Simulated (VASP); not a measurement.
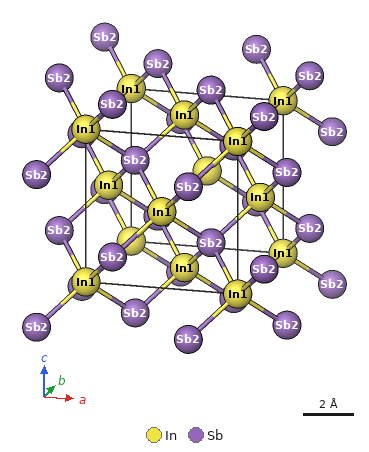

Starting structure of solid InSb (set up in F-43m). A ball-and-stick model of the conventional cell (4 times the calculation's cell), seen slightly off an axis. Lengths and directions refer to the drawn axes.

The run lets cell and atoms move.

Level of theory: Kohn-Sham DFT of a periodic cell, PBE, VASP PAW PBE potentials, recommended (VASP).

The input:
```
PREC     = Accurate       # precision mode
ENCUT    = 200            # plane-wave cutoff, eV
EDIFF    = 1E-7           # SCF threshold, eV
ISMEAR   = 0              # smearing method
SIGMA    = 0.02           # smearing width, eV
LREAL    = False          # projectors in reciprocal space
LASPH    = True           # aspherical terms in the spheres
NELM     = 60             # most SCF steps
ALGO     = Fast           # electronic algorithm
ISIF     = 3              # what is computed and relaxed
LWAVE    = False          # write WAVECAR
LCHARG   = False          # write CHGCAR
GGA      = PE             # functional
IBRION   = 2              # ionic algorithm
NSW      = 80             # ionic steps
EDIFFG   = -0.002         # ionic threshold
```

Run as
```bash
cat potpaw_PBE.64/In_d/POTCAR potpaw_PBE.64/Sb/POTCAR > POTCAR
mpirun -np 1 vasp_std > vasp.out
```

The structure:
```
CELL_PARAMETERS angstrom
0.00000 3.18747 3.18747
3.18747 0.00000 3.18747
3.18747 3.18747 0.00000
ATOMIC_POSITIONS crystal
In 0.00000 0.00000 0.00000
Sb 0.25000 0.25000 0.25000
```

**Predict the outcome.**

The atoms keep their places relative to the cell (all moves are under 0.005 Å). The drawn cell changes as follows: a = b = c 6.375 → 6.324 Å (−0.8 %); the volume changes by −2.4 %. Some distances before and after: In1–Sb2 2.760 → 2.738 Å. The space group stays F-43m (No. 216). The energy falls by 14.1 meV per cell of the calculation in 3 geometry steps. All forces vanish by symmetry, so only the cell relaxes. The pressure goes from −2.92 to 0.01 GPa. At step 1 the optimiser overshot: the energy rose above the start, and later steps came back.

History of the run:

```json
{"step": "0", "E − E(0), meV/atom": "0.00", "pressure, GPa": "-2.92", "volume, Å³/atom": "32.384"}
{"step": "1", "E − E(0), meV/atom": "39.22", "pressure, GPa": "7.86", "volume, Å³/atom": "29.693"}
{"step": "2", "E − E(0), meV/atom": "-7.05", "pressure, GPa": "-0.06", "volume, Å³/atom": "31.633"}
{"step": "3", "E − E(0), meV/atom": "-7.05", "pressure, GPa": "0.01", "volume, Å³/atom": "31.617"}
```

Run time: the PBE cell relaxation behind this (2 atoms in its input) took 59 s of wall time on one MPI rank of AMD EPYC 7R13 (Zen 3). The host was shared with other jobs, which can slow a run.

Follow-up:

A setting needs another look in the VASP run above. ENCUT = 200 eV lies below the default cutoff (ENMAX) of the In_d potential. An incomplete basis shows most in the stress, where it acts as a false pressure (Pulay stress), and so also in a relaxed cell. The usual choice for stresses is about 1.3 times the largest ENMAX.

The run was repeated with this line in the INCAR, and nothing else changed:

```
ENCUT = 320
```

|  | first run | second run |
| --- | --- | --- |
| relaxed volume per atom (Å³) | 31.62 | 36.34 |
| relaxed length of the first cell vector (Å) | 4.472 | 4.684 |

With the change the relaxed volume per atom grows by 4.72 Å³ (15 %). As far as this setting goes, the second run's values are the better ones. But the second run ends far from its input cell, whose plane waves it kept, so it should be relaxed again from there. The other settings and the input cell are as before, and weren't tested. The table's cell vectors are those of the input file, which needn't be the axes named or drawn above.

Both runs used VASP 6.6.1, the later one in a build with local bug fixes that don't change this comparison. The second took 34 s on one core of an Intel Xeon 6975P-C, on a shared host.
